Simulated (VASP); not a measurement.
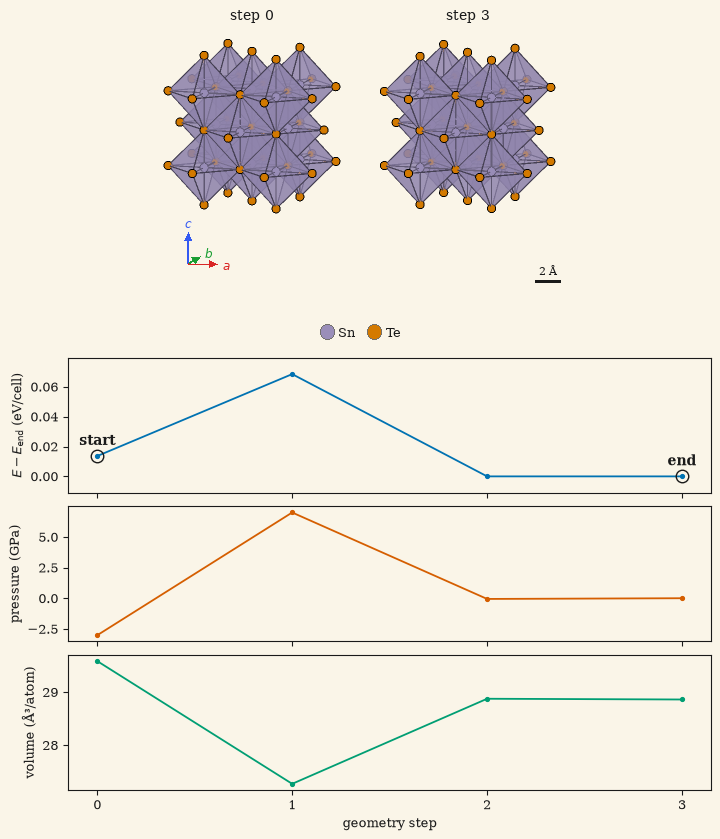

First and last geometry of a relaxation of crystalline SnTe (set up in Fm-3m), with the history of the run. Style: polyhedral. Shown: the conventional cell (4 times the calculation's cell), slightly off an axis. Lengths and directions refer to the drawn axes.

The run lets cell and atoms move.

Theory: Kohn-Sham DFT of a periodic cell, PBE, VASP PAW PBE potentials, recommended in VASP 6.6.1.

Input
```
ALGO = Normal ; EDIFF = 1E-7
EDIFFG = -0.002 ; ENCUT = 200
GGA = PE ; IBRION = 2
ISIF = 3 ; ISMEAR = 0
LASPH = T ; LCHARG = F
LREAL = F ; LWAVE = F
NELM = 60 ; NSW = 80
PREC = Accurate ; SIGMA = 0.02
```

Command:
```bash
cat potpaw_PBE.64/Sn_d/POTCAR potpaw_PBE.64/Te/POTCAR > POTCAR
mpirun -np 1 vasp_std > vasp.out
```

### Did the run converge, and what did it change?

It converged. Over 3 geometry steps the energy falls by 13.6 meV per cell of the calculation. All forces vanish by symmetry, so only the cell relaxes. The pressure goes from −3.01 to 0.01 GPa. The atoms keep their places relative to the cell (all moves are under 0.005 Å). Cell: a = b = c 6.186 → 6.135 Å (−0.8 %). Volume −2.4 %. Among the contacts that change: Sn–Te 3.093 → 3.067 Å. The space group stays Fm-3m (No. 225). At step 1 the optimiser overshot: the energy rose above the start, and the next steps came back.

| step | E − E(0), meV/atom | pressure, GPa | volume, Å³/atom |
| --- | --- | --- | --- |
| 0 | 0.00 | -3.01 | 29.586 |
| 1 | 27.43 | 7.00 | 27.272 |
| 2 | -6.81 | -0.05 | 28.876 |
| 3 | -6.82 | 0.01 | 28.862 |

The PBE cell relaxation behind this (2 atoms in its input) took 19 s (wall time) on one MPI rank of Intel Xeon 6975P-C (Granite Rapids). The host was shared, so the time is rough.

Follow-up:

There is a fault in the input of the VASP run above. ENCUT = 200 eV lies below the default cutoff (ENMAX) of the Sn_d potential. An incomplete basis shows most in the stress, where it acts as a false pressure (Pulay stress), and so also in a relaxed cell. The usual choice for stresses is about 1.3 times the largest ENMAX.

The run was repeated with this line in the INCAR, all else as before:

```
ENCUT = 320
```

|  | first run | second run |
| --- | --- | --- |
| relaxed volume per atom (Å³) | 28.86 | 32.81 |
| relaxed length of the first cell vector (Å) | 4.338 | 4.527 |

With the change the relaxed volume per atom grows by 3.95 Å³ (14 %). As far as this setting goes, the second run's values are the better ones. But the second run ends far from its input cell, whose plane waves it kept, so it should be relaxed again from there. The other settings and the input cell are as before, and weren't tested. The table's cell vectors are those of the input file, which needn't be the axes named or drawn above.

Both runs used VASP 6.6.1, the later one in a build with local bug fixes that don't change this comparison. The second took 54 s on one core of an Intel Xeon Platinum 8375C, on a shared host.
